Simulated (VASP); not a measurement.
Geometry relaxation of CdS (part 3 of 3)

Continued. System: CdS (2 atoms in the cell). Method: Kohn-Sham DFT of a periodic cell, PBE, VASP PAW PBE potentials, recommended, no spin polarisation (VASP 6.6.1); cutoff 200 eV, 10×10×10 k-mesh, Gaussian smearing of 0.02 eV. The structure derives from an entry of the Crystallography Open Database.

Geometry of the input (Å; fractional positions):
```
-0.0000  2.7417  2.7417
2.7417  -0.0000  2.7417
2.7417  2.7417  -0.0000
Cd 1.0000  1.0000  1.0000
S  0.2500  0.2500  0.2500
```

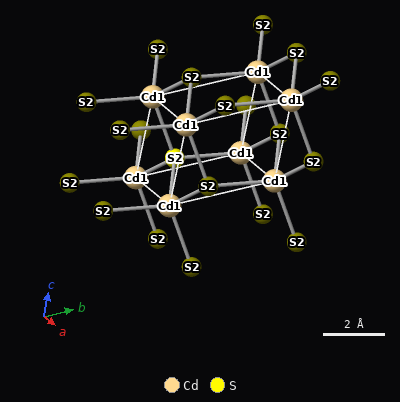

**Figure 1.** The geometry at step 4, counting from 0 (ball-and-stick view of the cell of the calculation, seen slightly off an axis; neighbours outside the cell are drawn fainter; atoms are numbered from 1 in the order of the input).

### Parts of OUTCAR, continued
```
  FORCE on cell =-STRESS in cart. coord.  units (eV):
  Direction    XX          YY          ZZ          XY          YZ          ZX
  --------------------------------------------------------------------------------------
  -------------------------------------------------------------------------------------
  Total       -0.2608121     -0.2608121     -0.2608121     -0.0000000      0.0000000      0.0000000
  in kB      -11.2123618    -11.2123618    -11.2123618     -0.0000000      0.0000000      0.0000000
  external PRESSURE =     -11.2123618 kB  Pullay stress =       0.0000000 kB

 VOLUME and BASIS-vectors are now :
 -----------------------------------------------------------------------------
  energy-cutoff  :      200.00
  volume of cell :       37.27
      direct lattice vectors                 reciprocal lattice vectors
    -0.000000000  2.651167074  2.651167074    -0.188596186  0.188596186  0.188596186
     2.651167074 -0.000000000  2.651167074     0.188596186 -0.188596186  0.188596186
     2.651167074  2.651167074 -0.000000000     0.188596186  0.188596186 -0.188596186

 POSITION                                       TOTAL-FORCE (eV/Angst)
 -----------------------------------------------------------------------------------
      2.65117      2.65117      5.30233         0.000000      0.000000      0.000000
      1.32558      1.32558      1.32558        -0.000000     -0.000000     -0.000000
 -----------------------------------------------------------------------------------
    total drift:                               -0.000010     -0.000010     -0.000012

  FREE ENERGIE OF THE ION-ELECTRON SYSTEM (eV)
  ---------------------------------------------------
  free  energy   TOTEN  =        -5.3964267138 eV

  energy  without entropy=       -5.3964267138  energy(sigma->0) =       -5.39642671

--------------------------------------- Ionic step        5  -------------------------------------------

 number of electron      17.9999955 magnetization

------------------------ aborting loop because EDIFF is reached ----------------------------------------

  FORCE on cell =-STRESS in cart. coord.  units (eV):
  Direction    XX          YY          ZZ          XY          YZ          ZX
  --------------------------------------------------------------------------------------
  -------------------------------------------------------------------------------------
  Total       -0.0051313     -0.0051313     -0.0051313     -0.0000000      0.0000000      0.0000000
  in kB       -0.2212078     -0.2212078     -0.2212078     -0.0000000      0.0000000      0.0000000
  external PRESSURE =      -0.2212078 kB  Pullay stress =       0.0000000 kB

 VOLUME and BASIS-vectors are now :
 -----------------------------------------------------------------------------
  energy-cutoff  :      200.00
  volume of cell :       37.17
      direct lattice vectors                 reciprocal lattice vectors
    -0.000000000  2.648715963  2.648715963    -0.188770713  0.188770713  0.188770713
     2.648715963 -0.000000000  2.648715963     0.188770713 -0.188770713  0.188770713
     2.648715963  2.648715963 -0.000000000     0.188770713  0.188770713 -0.188770713

 POSITION                                       TOTAL-FORCE (eV/Angst)
 -----------------------------------------------------------------------------------
      0.00000      0.00000     -0.00000        -0.000000     -0.000000     -0.000000
      1.32436      1.32436      1.32436         0.000000      0.000000      0.000000
 -----------------------------------------------------------------------------------
    total drift:                               -0.000010     -0.000010     -0.000012

  FREE ENERGIE OF THE ION-ELECTRON SYSTEM (eV)
  ---------------------------------------------------
  free  energy   TOTEN  =        -5.3968074433 eV

  energy  without entropy=       -5.3968074433  energy(sigma->0) =       -5.39680744

--------------------------------------- Ionic step        6  -------------------------------------------

 number of electron      17.9999952 magnetization

------------------------ aborting loop because EDIFF is reached ----------------------------------------

  FORCE on cell =-STRESS in cart. coord.  units (eV):
  Direction    XX          YY          ZZ          XY          YZ          ZX
  --------------------------------------------------------------------------------------
  -------------------------------------------------------------------------------------
  Total        0.1888453      0.1888453      0.1888453     -0.0000000     -0.0000000     -0.0000000
  in kB        8.1582308      8.1582308      8.1582308     -0.0000000     -0.0000000     -0.0000000
  external PRESSURE =       8.1582308 kB  Pullay stress =       0.0000000 kB

 VOLUME and BASIS-vectors are now :
 -----------------------------------------------------------------------------
  energy-cutoff  :      200.00
  volume of cell :       37.09
      direct lattice vectors                 reciprocal lattice vectors
    -0.000000000  2.646855547  2.646855547    -0.188903395  0.188903395  0.188903395
     2.646855547 -0.000000000  2.646855547     0.188903395 -0.188903395  0.188903395
     2.646855547  2.646855547 -0.000000000     0.188903395  0.188903395 -0.188903395

 POSITION                                       TOTAL-FORCE (eV/Angst)
 -----------------------------------------------------------------------------------
      2.64686      2.64686      5.29371        -0.000000     -0.000000     -0.000000
      1.32343      1.32343      1.32343         0.000000      0.000000      0.000000
 -----------------------------------------------------------------------------------
    total drift:                               -0.000010     -0.000010     -0.000012

  FREE ENERGIE OF THE ION-ELECTRON SYSTEM (eV)
  ---------------------------------------------------
  free  energy   TOTEN  =        -5.3966213906 eV

  energy  without entropy=       -5.3966213906  energy(sigma->0) =       -5.39662139

--------------------------------------- Ionic step        7  -------------------------------------------

 number of electron      17.9999972 magnetization

------------------------ aborting loop because EDIFF is reached ----------------------------------------

  FORCE on cell =-STRESS in cart. coord.  units (eV):
  Direction    XX          YY          ZZ          XY          YZ          ZX
  --------------------------------------------------------------------------------------
  -------------------------------------------------------------------------------------
  Total       -0.8646907     -0.8646907     -0.8646907     -0.0000000     -0.0000000     -0.0000000
  in kB      -36.9359650    -36.9359650    -36.9359650     -0.0000000     -0.0000000     -0.0000000
  external PRESSURE =     -36.9359650 kB  Pullay stress =       0.0000000 kB

 VOLUME and BASIS-vectors are now :
 -----------------------------------------------------------------------------
  energy-cutoff  :      200.00
  volume of cell :       37.51
      direct lattice vectors                 reciprocal lattice vectors
    -0.000000000  2.656831271  2.656831271    -0.188194111  0.188194111  0.188194111
     2.656831271 -0.000000000  2.656831271     0.188194111 -0.188194111  0.188194111
     2.656831271  2.656831271 -0.000000000     0.188194111  0.188194111 -0.188194111

 POSITION                                       TOTAL-FORCE (eV/Angst)
 -----------------------------------------------------------------------------------
      0.00000      0.00000     -0.00000        -0.000000     -0.000000     -0.000000
      1.32842      1.32842      1.32842         0.000000      0.000000      0.000000
 -----------------------------------------------------------------------------------
    total drift:                               -0.000010     -0.000010     -0.000012

  FREE ENERGIE OF THE ION-ELECTRON SYSTEM (eV)
  ---------------------------------------------------
  free  energy   TOTEN  =        -5.3928170859 eV

  energy  without entropy=       -5.3928170859  energy(sigma->0) =       -5.39281709

--------------------------------------- Ionic step        8  -------------------------------------------

 number of electron      17.9999955 magnetization

 Free energy of the ion-electron system (eV)
  ---------------------------------------------------
  ext. energy  EPLUGINS =         0.00000000
  ---------------------------------------------------
  free energy    TOTEN  =        -5.39680778 eV

  energy without entropy =       -5.39680778  energy(sigma->0) =       -5.39680778

 E-fermi :   4.4796     XC(G=0): -10.5736

 val. band max:        4.3265508634   @ k =   0.0000   0.0000   0.0000
 cond. band min:       6.0420393894   @ k =   0.0000   0.0000   0.0000
 fundamental gap:      1.7154885260
 Fermi energy:         4.4795686847

 k-point     1 :       0.0000    0.0000    0.0000
  band No.  band energies     occupation
      1     -10.3047      2.00000
      2      -5.2390      2.00000
      3      -5.2390      2.00000
      4      -5.2390      2.00000
      5      -4.2417      2.00000
      6      -4.2417      2.00000
      7       4.3266      2.00000
      8       4.3266      2.00000
      9       4.3266      2.00000
     10       6.0420      0.00000
     11      10.6612      0.00000
     12      10.6612      0.00000
     13      10.6612      0.00000

 k-point     2 :       0.1000    0.0000    0.0000
  band No.  band energies     occupation
      1     -10.2351      2.00000
      2      -5.2286      2.00000
      3      -5.2286      2.00000
      4      -5.2153      2.00000
      5      -4.3137      2.00000
      6      -4.3137      2.00000
      7       3.4207      2.00000
      8       4.1700      2.00000
      9       4.1700      2.00000
     10       6.6740      0.00000
     11      10.5439      0.00000
     12      10.8511      0.00000
     13      10.8511      0.00000

 k-point     3 :       0.2000    0.0000    0.0000
  band No.  band energies     occupation
      1     -10.0518      2.00000
      2      -5.1578      2.00000
      3      -5.1578      2.00000
      4      -5.0690      2.00000
      5      -4.3140      2.00000
      6      -4.3140      2.00000
      7       1.8632      2.00000
      8       3.8316      2.00000
      9       3.8316      2.00000
     10       7.4109      0.00000
     11      10.6076      0.00000
     12      11.2288      0.00000
     13      11.2288      0.00000

 k-point     4 :       0.3000    0.0000    0.0000
  band No.  band energies     occupation
      1      -9.8243      2.00000
      2      -5.0784      2.00000
      3      -5.0784      2.00000
      4      -4.7213      2.00000
      5      -4.2889      2.00000
      6      -4.2889      2.00000
      7       0.2021      2.00000
      8       3.4498      2.00000
      9       3.4498      2.00000
     10       7.6752      0.00000
     11      11.2971      0.00000
     12      11.3748      0.00000
     13      11.3748      0.00000

 k-point     5 :       0.4000    0.0000    0.0000
  band No.  band energies     occupation
      1      -9.6476      2.00000
      2      -5.0667      2.00000
      3      -5.0667      2.00000
      4      -4.2313      2.00000
      5      -4.2313      2.00000
      6      -4.1350      2.00000
      7      -1.3334      2.00000
      8       3.1557      2.00000
      9       3.1557      2.00000
     10       7.6579      0.00000
     11      11.2752      0.00000
     12      11.2752      0.00000
     13      12.1545      0.00000

 [... the levels of 18 k-points are left out ...]

 k-point    24 :       0.4000    0.3000    0.0000
  band No.  band energies     occupation
      1      -9.5354      2.00000
      2      -4.9803      2.00000
      3      -4.7454      2.00000
      4      -4.6969      2.00000
      5      -4.1393      2.00000
      6      -4.0616      2.00000
      7       0.0277      2.00000
      8       1.6416      2.00000
      9       1.8552      2.00000
     10       7.9254      0.00000
     11       9.2702      0.00000
     12      12.9863      0.00000
     13      14.1153      0.00000

 [... further k-points ...]

------------------------ aborting loop because EDIFF is reached ----------------------------------------

  FORCE on cell =-STRESS in cart. coord.  units (eV):
  Direction    XX          YY          ZZ          XY          YZ          ZX
  --------------------------------------------------------------------------------------
  -------------------------------------------------------------------------------------
  Total        0.0024796      0.0024796      0.0024796     -0.0000000      0.0000000     -0.0000000
  in kB        0.1069035      0.1069035      0.1069035     -0.0000000      0.0000000     -0.0000000
  external PRESSURE =       0.1069035 kB  Pullay stress =       0.0000000 kB

 VOLUME and BASIS-vectors are now :
 -----------------------------------------------------------------------------
  energy-cutoff  :      200.00
  volume of cell :       37.16
      direct lattice vectors                 reciprocal lattice vectors
    -0.000000000  2.648655935  2.648655935    -0.188774991  0.188774991  0.188774991
     2.648655935 -0.000000000  2.648655935     0.188774991 -0.188774991  0.188774991
     2.648655935  2.648655935 -0.000000000     0.188774991  0.188774991 -0.188774991

 POSITION                                       TOTAL-FORCE (eV/Angst)
 -----------------------------------------------------------------------------------
      0.00000      0.00000      0.00000        -0.000000      0.000000      0.000000
      1.32433      1.32433      1.32433         0.000000      0.000000     -0.000000
 -----------------------------------------------------------------------------------
    total drift:                               -0.000010     -0.000010     -0.000012

  FREE ENERGIE OF THE ION-ELECTRON SYSTEM (eV)
  ---------------------------------------------------
  free  energy   TOTEN  =        -5.3968077773 eV

  energy  without entropy=       -5.3968077773  energy(sigma->0) =       -5.39680778

 reached required accuracy - stopping structural energy minimisation
```

### CONTCAR
```
CdS
   1.00000000000000
    -0.0000000000000000    2.6486559350760022    2.6486559350760022
     2.6486559350760022   -0.0000000000000000    2.6486559350760022
     2.6486559350760022    2.6486559350760022   -0.0000000000000000
  Cd              S
     1     1
Direct
     0.0000000000000000    0.0000000000000000    0.0000000000000000
     0.2500000000000000    0.2500000000000000    0.2500000000000000

  0.00000000E+00  0.00000000E+00  0.00000000E+00
  0.00000000E+00  0.00000000E+00  0.00000000E+00
```

### Trajectory as extended XYZ (Å, eV, eV/Å), 8 frames, from step=0 to step=7
```
2
Lattice="0.0000 2.7417 2.7417 2.7417 0.0000 2.7417 2.7417 2.7417 0.0000" Properties=species:S:1:pos:R:3:forces:R:3 step=0 energy=-4.87055
Cd    0.0000    0.0000    0.0000    0.0000   0.0000   0.0000
S     1.3709    1.3709    1.3709    0.0000   0.0000   0.0000
2
Lattice="-0.0000 2.0488 2.0488 2.0488 -0.0000 2.0488 2.0488 2.0488 -0.0000" Properties=species:S:1:pos:R:3:forces:R:3 step=1 energy=21.34114
Cd    2.0488    2.0488    4.0975    0.0000   0.0000   0.0000
S     1.0244    1.0244    1.0244    0.0000   0.0000   0.0000
2
Lattice="-0.0000 2.6612 2.6612 2.6612 -0.0000 2.6612 2.6612 2.6612 -0.0000" Properties=species:S:1:pos:R:3:forces:R:3 step=2 energy=-5.38749
Cd    2.6612    2.6612    0.0000    0.0000   0.0000   0.0000
S     1.3306    1.3306    1.3306    0.0000   0.0000   0.0000
2
Lattice="-0.0000 2.6512 2.6512 2.6512 -0.0000 2.6512 2.6512 2.6512 -0.0000" Properties=species:S:1:pos:R:3:forces:R:3 step=3 energy=-5.39643
Cd    2.6512    2.6512    5.3023    0.0000   0.0000   0.0000
S     1.3256    1.3256    1.3256    0.0000   0.0000   0.0000
2
Lattice="-0.0000 2.6487 2.6487 2.6487 -0.0000 2.6487 2.6487 2.6487 -0.0000" Properties=species:S:1:pos:R:3:forces:R:3 step=4 energy=-5.39681
Cd    0.0000    0.0000    0.0000    0.0000   0.0000   0.0000
S     1.3244    1.3244    1.3244    0.0000   0.0000   0.0000
2
Lattice="-0.0000 2.6469 2.6469 2.6469 -0.0000 2.6469 2.6469 2.6469 -0.0000" Properties=species:S:1:pos:R:3:forces:R:3 step=5 energy=-5.39662
Cd    2.6469    2.6469    5.2937    0.0000   0.0000   0.0000
S     1.3234    1.3234    1.3234    0.0000   0.0000   0.0000
2
Lattice="-0.0000 2.6568 2.6568 2.6568 -0.0000 2.6568 2.6568 2.6568 -0.0000" Properties=species:S:1:pos:R:3:forces:R:3 step=6 energy=-5.39282
Cd    0.0000    0.0000    0.0000    0.0000   0.0000   0.0000
S     1.3284    1.3284    1.3284    0.0000   0.0000   0.0000
2
Lattice="-0.0000 2.6487 2.6487 2.6487 -0.0000 2.6487 2.6487 2.6487 -0.0000" Properties=species:S:1:pos:R:3:forces:R:3 step=7 energy=-5.39681
Cd    0.0000    0.0000    0.0000    0.0000   0.0000   0.0000
S     1.3243    1.3243    1.3243    0.0000   0.0000   0.0000
```

### Results in brief

- outcome: converged
- space group (tolerance 0.01 Å): F-43m (216)
- electrons treated: 18
- free energy: −5.3968 eV
- gap on the k-point mesh: 1.72 eV
- pressure: 0.01 GPa
- final volume: 37.16 Å³
- largest force (length of the vector) at the end: under 0.001 eV/Å
- final cell: a = 3.746 Å, b = 3.746 Å, c = 3.746 Å, α = 60.00°, β = 60.00°, γ = 60.00°
- wall time: 31 s
- peak memory: 0.12 GiB

### Remarks

The volume changed by more than 5 % on the plane waves of the start, so the result carries a basis error; a second relaxation from the end is advised.

Hardware used: one MPI rank of Intel Xeon Platinum 8488C (Sapphire Rapids). The host was shared with other jobs.

Follow-up:

A setting needs another look in the VASP run above. ENCUT = 200 eV lies below the default cutoff (ENMAX) of the Cd potential. An incomplete basis shows most in the stress, where it acts as a false pressure (Pulay stress), and so also in a relaxed cell. The usual choice for stresses is about 1.3 times the largest ENMAX.

So the calculation was run again with this line in the INCAR, and nothing else changed:

```
ENCUT = 360
```

|  | first run | second run |
| --- | --- | --- |
| relaxed volume per atom (Å³) | 18.58 | 26.12 |
| relaxed length of the first cell vector (Å) | 3.746 | 4.196 |
| gap on the k mesh (eV) | 1.72 | 1.03 |

With the change the relaxed volume per atom grows by 7.54 Å³ (41 %) and the gap falls by 0.69 eV. As far as this setting goes, the second run's values are the better ones. But the second run ends far from its input cell, whose plane waves it kept, so it should be relaxed again from there. The other settings and the input cell are as before, and weren't tested.

Both runs used VASP 6.6.1, the later one in a build with local bug fixes that don't change this comparison. The second took 28 s on one core of an Intel Xeon 6975P-C, on a shared host.

The calculation was launched with:

```sh
cat potpaw_PBE.64/Cd/POTCAR potpaw_PBE.64/S/POTCAR > POTCAR
mpirun -np 1 vasp_std > vasp.out
```
